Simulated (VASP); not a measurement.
Geometry relaxation of WC (part 3 of 3)

The same run, continued: WC (P-6m2, 2 atoms in the cell); Kohn-Sham DFT of a periodic cell, PBE, VASP PAW PBE potentials, recommended, no spin polarisation (VASP 6.6.1); cutoff 250 eV, 18×18×14 k-mesh, Gaussian smearing of 0.1 eV. The structure derives from an entry of the Crystallography Open Database.

Geometry of the input (Å; fractional positions):
```
2.9065  0.0000  0.0000
-1.4532  2.5171  0.0000
0.0000  0.0000  2.8366
W  0.0000  0.0000  0.0000
C  0.6667  0.3333  0.5000
```

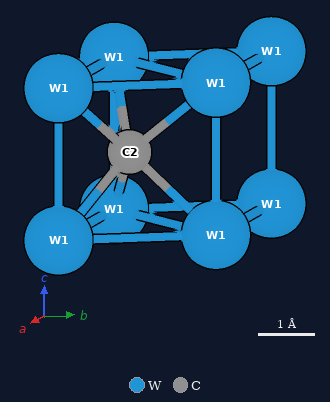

*The geometry at step 4, counting from 0 (ball-and-stick view of the cell of the calculation, seen slightly off an axis; atoms are numbered from 1 in the order of the input).*

## Parts of OUTCAR, continued
```
 -----------------------------------------------------------------------------
  energy-cutoff  :      250.00
  volume of cell :       20.30
      direct lattice vectors                 reciprocal lattice vectors
     2.885133304  0.000000000 -0.000000000     0.346604435  0.200112164  0.000000000
    -1.442566652  2.498598738  0.000000000     0.000000000  0.400224328  0.000000000
     0.000000000 -0.000000000  2.816130889     0.000000000 -0.000000000  0.355097131

 POSITION                                       TOTAL-FORCE (eV/Angst)
 -----------------------------------------------------------------------------------
      0.00000     -0.00000     -0.00000        -0.000000     -0.000000      0.000000
      1.44257      0.83287      1.40807         0.000000      0.000000     -0.000000
 -----------------------------------------------------------------------------------
    total drift:                               -0.000002      0.000001      0.000000

  FREE ENERGIE OF THE ION-ELECTRON SYSTEM (eV)
  ---------------------------------------------------
  free  energy   TOTEN  =       -22.5071982533 eV

  energy  without entropy=      -22.5059603771  energy(sigma->0) =      -22.50657932

--------------------------------------- Ionic step        6  -------------------------------------------

 number of electron      18.0000023 magnetization

------------------------ aborting loop because EDIFF is reached ----------------------------------------

  FORCE on cell =-STRESS in cart. coord.  units (eV):
  Direction    XX          YY          ZZ          XY          YZ          ZX
  --------------------------------------------------------------------------------------
  -------------------------------------------------------------------------------------
  Total        0.0999920      0.0999920     -0.1248030     -0.0000000     -0.0000000      0.0000000
  in kB        7.8946652      7.8946652     -9.8535652     -0.0000000     -0.0000000      0.0000000
  external PRESSURE =       1.9785884 kB  Pullay stress =       0.0000000 kB

 VOLUME and BASIS-vectors are now :
 -----------------------------------------------------------------------------
  energy-cutoff  :      250.00
  volume of cell :       20.29
      direct lattice vectors                 reciprocal lattice vectors
     2.880886589  0.000000000 -0.000000000     0.347115365  0.200407149  0.000000000
    -1.440443295  2.494920975  0.000000000     0.000000000  0.400814298  0.000000000
    -0.000000000 -0.000000000  2.823314687     0.000000000 -0.000000000  0.354193602

 POSITION                                       TOTAL-FORCE (eV/Angst)
 -----------------------------------------------------------------------------------
     -1.44044      2.49492      0.00000         0.000000     -0.000000      0.000000
      1.44044      0.83164      1.41166        -0.000000      0.000000     -0.000000
 -----------------------------------------------------------------------------------
    total drift:                               -0.000002      0.000001      0.000000

  FREE ENERGIE OF THE ION-ELECTRON SYSTEM (eV)
  ---------------------------------------------------
  free  energy   TOTEN  =       -22.5071492487 eV

  energy  without entropy=      -22.5059316754  energy(sigma->0) =      -22.50654046

--------------------------------------- Ionic step        7  -------------------------------------------

 number of electron      18.0000022 magnetization

------------------------ aborting loop because EDIFF is reached ----------------------------------------

  FORCE on cell =-STRESS in cart. coord.  units (eV):
  Direction    XX          YY          ZZ          XY          YZ          ZX
  --------------------------------------------------------------------------------------
  -------------------------------------------------------------------------------------
  Total        0.0223856      0.0223856      0.0257647      0.0000000      0.0000000      0.0000000
  in kB        1.7670244      1.7670244      2.0337541      0.0000000      0.0000000      0.0000000
  external PRESSURE =       1.8559343 kB  Pullay stress =       0.0000000 kB

 VOLUME and BASIS-vectors are now :
 -----------------------------------------------------------------------------
  energy-cutoff  :      250.00
  volume of cell :       20.30
      direct lattice vectors                 reciprocal lattice vectors
     2.883196104  0.000000000 -0.000000000     0.346837317  0.200246618  0.000000000
    -1.441598052  2.496921074  0.000000000     0.000000000  0.400493236  0.000000000
    -0.000000000 -0.000000000  2.819407881     0.000000000 -0.000000000  0.354684403

 POSITION                                       TOTAL-FORCE (eV/Angst)
 -----------------------------------------------------------------------------------
      0.00000     -0.00000      0.00000        -0.000000     -0.000000      0.000000
      1.44160      0.83231      1.40970         0.000000      0.000000     -0.000000
 -----------------------------------------------------------------------------------
    total drift:                               -0.000002      0.000001      0.000000

  FREE ENERGIE OF THE ION-ELECTRON SYSTEM (eV)
  ---------------------------------------------------
  free  energy   TOTEN  =       -22.5073162283 eV

  energy  without entropy=      -22.5060875706  energy(sigma->0) =      -22.50670190

--------------------------------------- Ionic step        8  -------------------------------------------

 number of electron      18.0000022 magnetization

------------------------ aborting loop because EDIFF is reached ----------------------------------------

  FORCE on cell =-STRESS in cart. coord.  units (eV):
  Direction    XX          YY          ZZ          XY          YZ          ZX
  --------------------------------------------------------------------------------------
  -------------------------------------------------------------------------------------
  Total       -0.0505021     -0.0505021     -0.0582898      0.0000000      0.0000000      0.0000000
  in kB       -3.9812783     -3.9812783     -4.5952131      0.0000000      0.0000000      0.0000000
  external PRESSURE =      -4.1859233 kB  Pullay stress =       0.0000000 kB

 VOLUME and BASIS-vectors are now :
 -----------------------------------------------------------------------------
  energy-cutoff  :      250.00
  volume of cell :       20.32
      direct lattice vectors                 reciprocal lattice vectors
     2.884430301 -0.000000000 -0.000000000     0.346688911  0.200160936  0.000000000
    -1.442215150  2.497989919  0.000000000     0.000000000  0.400321872  0.000000000
    -0.000000000 -0.000000000  2.820634865     0.000000000 -0.000000000  0.354530114

 POSITION                                       TOTAL-FORCE (eV/Angst)
 -----------------------------------------------------------------------------------
     -1.44222      2.49799      0.00000        -0.000000     -0.000000      0.000000
      1.44222      0.83266      1.41032         0.000000      0.000000     -0.000000
 -----------------------------------------------------------------------------------
    total drift:                               -0.000002      0.000001      0.000000

  FREE ENERGIE OF THE ION-ELECTRON SYSTEM (eV)
  ---------------------------------------------------
  free  energy   TOTEN  =       -22.5072960542 eV

  energy  without entropy=      -22.5060621717  energy(sigma->0) =      -22.50667911

--------------------------------------- Ionic step        9  -------------------------------------------

 number of electron      18.0000022 magnetization

 Free energy of the ion-electron system (eV)
  ---------------------------------------------------
  ext. energy  EPLUGINS =         0.00000000
  ---------------------------------------------------
  free energy    TOTEN  =       -22.50732057 eV

  energy without entropy =      -22.50609040  energy(sigma->0) =      -22.50670548

 E-fermi :  11.4371     XC(G=0): -13.9270

 val. band max:       11.3961673775   @ k =   0.4444   0.0000   0.4286
 cond. band min:      11.4650059543   @ k =   0.4444   0.0000   0.5000
 fundamental gap:      0.0688385768
 Fermi energy:        11.4371483998

 k-point     1 :       0.0000    0.0000    0.0000
  band No.  band energies     occupation
      1     -62.4873      2.00000
      2     -26.4916      2.00000
      3     -26.3773      2.00000
      4     -26.3773      2.00000
      5      -3.3062      2.00000
      6       6.9849      2.00000
      7       7.9991      2.00000
      8       7.9991      2.00000
      9      11.5015      0.36268
     10      14.7657      0.00000
     11      14.7657      0.00000
     12      17.2174      0.00000
     13      17.2174      0.00000

 k-point     2 :       0.0556    0.0000    0.0000
  band No.  band energies     occupation
      1     -62.4853      2.00000
      2     -26.4879      2.00000
      3     -26.4057      2.00000
      4     -26.3836      2.00000
      5      -3.2224      2.00000
      6       7.0184      2.00000
      7       7.8738      2.00000
      8       8.0780      2.00000
      9      11.2381      1.99512
     10      14.7345      0.00000
     11      15.0577      0.00000
     12      17.0318      0.00000
     13      17.1568      0.00000

 k-point     3 :       0.1111    0.0000    0.0000
  band No.  band energies     occupation
      1     -62.4789      2.00000
      2     -26.4860      2.00000
      3     -26.4769      2.00000
      4     -26.4017      2.00000
      5      -2.9772      2.00000
      6       7.0013      2.00000
      7       7.6749      2.00000
      8       8.3148      2.00000
      9      10.6627      2.00000
     10      14.6460      0.00000
     11      15.7336      0.00000
     12      16.5983      0.00000
     13      17.0057      0.00000

 k-point     4 :       0.1667    0.0000    0.0000
  band No.  band energies     occupation
      1     -62.4698      2.00000
      2     -26.6081      2.00000
      3     -26.4607      2.00000
      4     -26.4295      2.00000
      5      -2.5914      2.00000
      6       6.6314      2.00000
      7       7.7589      2.00000
      8       8.6791      2.00000
      9       9.9926      2.00000
     10      14.5138      0.00000
     11      15.9945      0.00000
     12      16.5130      0.00000
     13      16.7796      0.00000

 k-point     5 :       0.2222    0.0000    0.0000
  band No.  band energies     occupation
      1     -62.4591      2.00000
      2     -26.7554      2.00000
      3     -26.4635      2.00000
      4     -26.4408      2.00000
      5      -2.0954      2.00000
      6       6.0680      2.00000
      7       8.0000      2.00000
      8       9.1436      2.00000
      9       9.3381      2.00000
     10      14.3571      0.00000
     11      15.4225      0.00000
     12      16.5412      0.00000
     13      17.2216      0.00000

 [... the levels of 18 k-points are left out ...]

 k-point    24 :       0.3889    0.1111    0.0000
  band No.  band energies     occupation
      1     -62.4209      2.00000
      2     -27.2077      2.00000
      3     -26.6437      2.00000
      4     -26.3687      2.00000
      5       0.1299      2.00000
      6       4.4181      2.00000
      7       7.7250      2.00000
      8       7.7894      2.00000
      9      10.9436      2.00000
     10      13.2897      0.00000
     11      15.0984      0.00000
     12      16.4172      0.00000
     13      19.2092      0.00000

 [... further k-points ...]

------------------------ aborting loop because EDIFF is reached ----------------------------------------

  FORCE on cell =-STRESS in cart. coord.  units (eV):
  Direction    XX          YY          ZZ          XY          YZ          ZX
  --------------------------------------------------------------------------------------
  -------------------------------------------------------------------------------------
  Total        0.0009916      0.0009916      0.0012102     -0.0000000     -0.0000000     -0.0000000
  in kB        0.0782452      0.0782452      0.0954930     -0.0000000     -0.0000000     -0.0000000
  external PRESSURE =       0.0839945 kB  Pullay stress =       0.0000000 kB

 VOLUME and BASIS-vectors are now :
 -----------------------------------------------------------------------------
  energy-cutoff  :      250.00
  volume of cell :       20.30
      direct lattice vectors                 reciprocal lattice vectors
     2.883558420 -0.000000000 -0.000000000     0.346793737  0.200221457  0.000000000
    -1.441779210  2.497234849  0.000000000     0.000000000  0.400442914  0.000000000
    -0.000000000 -0.000000000  2.819768080     0.000000000 -0.000000000  0.354639095

 POSITION                                       TOTAL-FORCE (eV/Angst)
 -----------------------------------------------------------------------------------
      0.00000     -0.00000      0.00000        -0.000000      0.000000     -0.000000
      1.44178      0.83241      1.40988         0.000000     -0.000000      0.000000
 -----------------------------------------------------------------------------------
    total drift:                               -0.000002      0.000001      0.000000

  FREE ENERGIE OF THE ION-ELECTRON SYSTEM (eV)
  ---------------------------------------------------
  free  energy   TOTEN  =       -22.5073205661 eV

  energy  without entropy=      -22.5060904024  energy(sigma->0) =      -22.50670548

 reached required accuracy - stopping structural energy minimisation
```

## CONTCAR
```
WC
   1.00000000000000
     2.8835584202719557   -0.0000000000000000   -0.0000000000000000
    -1.4417792101359779    2.4972348490602649    0.0000000000000000
    -0.0000000000000000   -0.0000000000000000    2.8197680800641103
  W               C
     1     1
Direct
     0.0000000000000000    0.0000000000000000    0.0000000000000000
     0.6666666699999979    0.3333333300000021    0.5000000000000000

  0.00000000E+00  0.00000000E+00  0.00000000E+00
  0.00000000E+00  0.00000000E+00  0.00000000E+00
```

## Trajectory as extended XYZ (Å, eV, eV/Å), 9 frames, from step=0 to step=8
```
2
Lattice="2.9065 0.0000 0.0000 -1.4532 2.5171 0.0000 0.0000 0.0000 2.8366" Properties=species:S:1:pos:R:3:forces:R:3 step=0 energy=-22.49347
W     0.0000    0.0000    0.0000    0.0000   0.0000   0.0000
C     1.4532    0.8390    1.4183    0.0000   0.0000   0.0000
2
Lattice="2.8176 0.0000 -0.0000 -1.4088 2.4401 0.0000 0.0000 -0.0000 2.7515" Properties=species:S:1:pos:R:3:forces:R:3 step=1 energy=-22.35001
W     0.0000    0.0000    0.0000    0.0000   0.0000   0.0000
C     1.4088    0.8134    1.3757    0.0000   0.0000   0.0000
2
Lattice="2.8861 0.0000 -0.0000 -1.4431 2.4995 0.0000 0.0000 -0.0000 2.8171" Properties=species:S:1:pos:R:3:forces:R:3 step=2 energy=-22.50719
W    -1.4431    2.4995    2.8171    0.0000   0.0000   0.0000
C     1.4431    0.8332    1.4085    0.0000   0.0000   0.0000
2
Lattice="2.8856 0.0000 -0.0000 -1.4428 2.4990 0.0000 0.0000 -0.0000 2.8165" Properties=species:S:1:pos:R:3:forces:R:3 step=3 energy=-22.50720
W     0.0000    0.0000    0.0000    0.0000   0.0000   0.0000
C     1.4428    0.8330    1.4083    0.0000   0.0000   0.0000
2
Lattice="2.8851 0.0000 -0.0000 -1.4426 2.4986 0.0000 0.0000 -0.0000 2.8161" Properties=species:S:1:pos:R:3:forces:R:3 step=4 energy=-22.50720
W     0.0000    0.0000    0.0000    0.0000   0.0000   0.0000
C     1.4426    0.8329    1.4081    0.0000   0.0000   0.0000
2
Lattice="2.8809 0.0000 -0.0000 -1.4404 2.4949 0.0000 -0.0000 -0.0000 2.8233" Properties=species:S:1:pos:R:3:forces:R:3 step=5 energy=-22.50715
W    -1.4404    2.4949    0.0000    0.0000   0.0000   0.0000
C     1.4404    0.8316    1.4117    0.0000   0.0000   0.0000
2
Lattice="2.8832 0.0000 -0.0000 -1.4416 2.4969 0.0000 -0.0000 -0.0000 2.8194" Properties=species:S:1:pos:R:3:forces:R:3 step=6 energy=-22.50732
W     0.0000    0.0000    0.0000    0.0000   0.0000   0.0000
C     1.4416    0.8323    1.4097    0.0000   0.0000   0.0000
2
Lattice="2.8844 -0.0000 -0.0000 -1.4422 2.4980 0.0000 -0.0000 -0.0000 2.8206" Properties=species:S:1:pos:R:3:forces:R:3 step=7 energy=-22.50730
W    -1.4422    2.4980    0.0000    0.0000   0.0000   0.0000
C     1.4422    0.8327    1.4103    0.0000   0.0000   0.0000
2
Lattice="2.8836 -0.0000 -0.0000 -1.4418 2.4972 0.0000 -0.0000 -0.0000 2.8198" Properties=species:S:1:pos:R:3:forces:R:3 step=8 energy=-22.50732
W     0.0000    0.0000    0.0000    0.0000   0.0000   0.0000
C     1.4418    0.8324    1.4099    0.0000   0.0000   0.0000
```

## Summary

| quantity | value |
| --- | --- |
| outcome | converged |
| space group (tolerance 0.01 Å) | P-6m2 (187) |
| electrons treated | 18 |
| free energy | −22.5073 eV |
| Fermi energy | 11.437 eV |
| gap on the k-point mesh | none (metallic) |
| pressure | 0.01 GPa |
| final volume | 20.30 Å³ |
| largest force (length of the vector) at the end | under 0.001 eV/Å |
| final cell | a = 2.884 Å, b = 2.884 Å, c = 2.820 Å, α = 90.00°, β = 90.00°, γ = 120.00° |
| wall time | 69 s |
| peak memory | 0.15 GiB |

## Notes

Spin–orbit coupling is left out, which matters for W.

Hardware used: one MPI rank of Intel Xeon Platinum 8488C (Sapphire Rapids). The host was shared with other jobs.

Follow-up:

A setting needs another look in the VASP run above. ENCUT = 250 eV lies below the default cutoff (ENMAX) of the C potential. An incomplete basis shows most in the stress, where it acts as a false pressure (Pulay stress), and so also in a relaxed cell. The usual choice for stresses is about 1.3 times the largest ENMAX.

So the calculation was run again with this line in the INCAR, and nothing else changed:

```
ENCUT = 520
```

|  | first run | second run |
| --- | --- | --- |
| relaxed volume per atom (Å³) | 10.15 | 10.55 |
| relaxed length of the first cell vector (Å) | 2.884 | 2.924 |
| relaxed length of the third cell vector (Å) | 2.820 | 2.850 |

With the change the relaxed volume per atom grows by 0.40 Å³ (3.9 %). As far as this setting goes, the second run's values are the better ones. The other settings and the input cell are as before, and weren't tested.

Both runs used VASP 6.6.1, the later one in a build with local bug fixes that don't change this comparison. The second took 122 s on one core of an Intel Xeon 6975P-C, on a shared host.

The run was launched with:

```sh
cat potpaw_PBE.64/W_sv/POTCAR potpaw_PBE.64/C/POTCAR > POTCAR
mpirun -np 1 vasp_std > vasp.out
```
